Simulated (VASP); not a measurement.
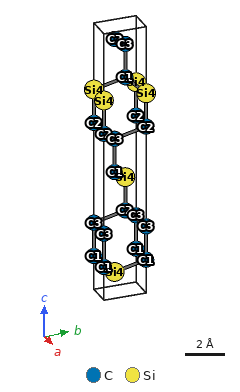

This is the input geometry for a relaxation of solid SiC₃ (a generated structure, set up in R3m). Style: ball-and-stick. Shown: the conventional cell (3 times the calculation's cell), slightly off an axis. Lengths and directions refer to the drawn axes.

The run lets cell and atoms move.

The calculation used VASP 6.6.1, Kohn-Sham DFT of a periodic cell, PBEsol, VASP PAW PBE potentials, recommended.

The input:
```
SYSTEM = SiC3
PREC = Accurate
ENCUT = 200
EDIFF = 1E-7
ISMEAR = 0
SIGMA = 0.02
LREAL = .FALSE.
LASPH = .TRUE.
NELM = 60
ALGO = Normal
ISIF = 3
LWAVE = .FALSE.
LCHARG = .FALSE.
GGA = PS
IBRION = 2
NSW = 40
EDIFFG = -0.005
```

Run as
```bash
cat potpaw_PBE.64/C/POTCAR potpaw_PBE.64/Si/POTCAR > POTCAR
mpirun -np 1 vasp_std > vasp.out
```

The structure:
```xyz
4
Lattice="0.0000 -2.0180 -2.0180 -2.0180 0.0000 -2.0180 2.0180 2.0180 -4.0360" Properties=species:S:1:pos:R:3 pbc="T T T"
C    -1.0090   -1.0090   -5.0450
C     1.0090    1.0090   -5.0450
C     0.0000    0.0000   -6.0540
Si    0.0000    0.0000   -2.0180
```

Question: Where does the relaxation end?

Answer: The energy falls by 352 meV per atom in 14 geometry steps. The largest force component goes from 3.1 to 0.0014 eV/Å. The pressure goes from −40.26 to 0.00 GPa. The atom that moves furthest relative to the cell is C1 (0.16 Å along +c). By element the largest moves are C 0.16 Å, Si 0.01 Å. Cell: a = b 2.854 → 2.702 Å (−5.3 %), c 13.981 → 13.470 Å (−3.7 %). Volume −13.7 %. Among the contacts that change: C1–C3 1.748 → 1.498 Å, Si4–Si4 2.854 → 2.702 Å, C2–C3 1.748 → 1.630 Å, C2–Si4 1.748 → 1.792 Å. Bond angles that change, for instance: Si4–C1–Si4 109.5° → 103.5°, C1–Si4–C1 109.5° → 103.5°, C1–Si4–C2 109.5° → 114.9°. The space group stays R3m (No. 160). At step 1 the optimiser overshot: the energy rose above the start, and later steps came back. The volume changes by over a tenth within one run on a fixed set of plane waves, so the end point should be relaxed again from the new cell. It ran on 1 thread of Intel(R) Xeon(R) Platinum 8259CL CPU @ 2.50GHz (Skylake/Cascade Lake), on a shared host.

The end point in the same view:

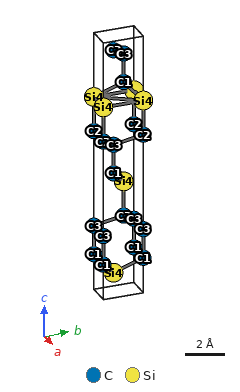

The PBEsol cell relaxation behind this (4 atoms in its input) took 86 s of wall time on one MPI rank of Intel Xeon Platinum 8259CL (Skylake/Cascade Lake). The machine was shared, so the time is rough.

Follow-up:

A setting needs another look in the VASP run above. ENCUT = 200 eV lies below the default cutoff (ENMAX) of the C potential. An incomplete basis shows most in the stress, where it acts as a false pressure (Pulay stress), and so also in a relaxed cell. The usual choice for stresses is about 1.3 times the largest ENMAX.

So the calculation was run again with this line in the INCAR, all else as before:

```
ENCUT = 520
```

|  | first run | second run |
| --- | --- | --- |
| relaxed volume per atom (Å³) | 7.10 | 8.05 |
| relaxed length of the first cell vector (Å) | 2.702 | 2.820 |
| relaxed length of the third cell vector (Å) | 4.753 | 4.952 |
| gap on the k mesh (eV) | 1.10 | 1.31 |

With the change the relaxed volume per atom grows by 0.95 Å³ (13 %) and the gap rises by 0.21 eV. As far as this setting goes, the second run's values are the better ones. The other settings and the input cell are as before, and weren't tested. The table's cell vectors are those of the input file, which needn't be the axes named or drawn above.

Both runs used VASP 6.6.1, the later one in a build with local bug fixes that don't change this comparison. The second took 120 s on one core of an Intel Xeon 6975P-C, on a shared host.
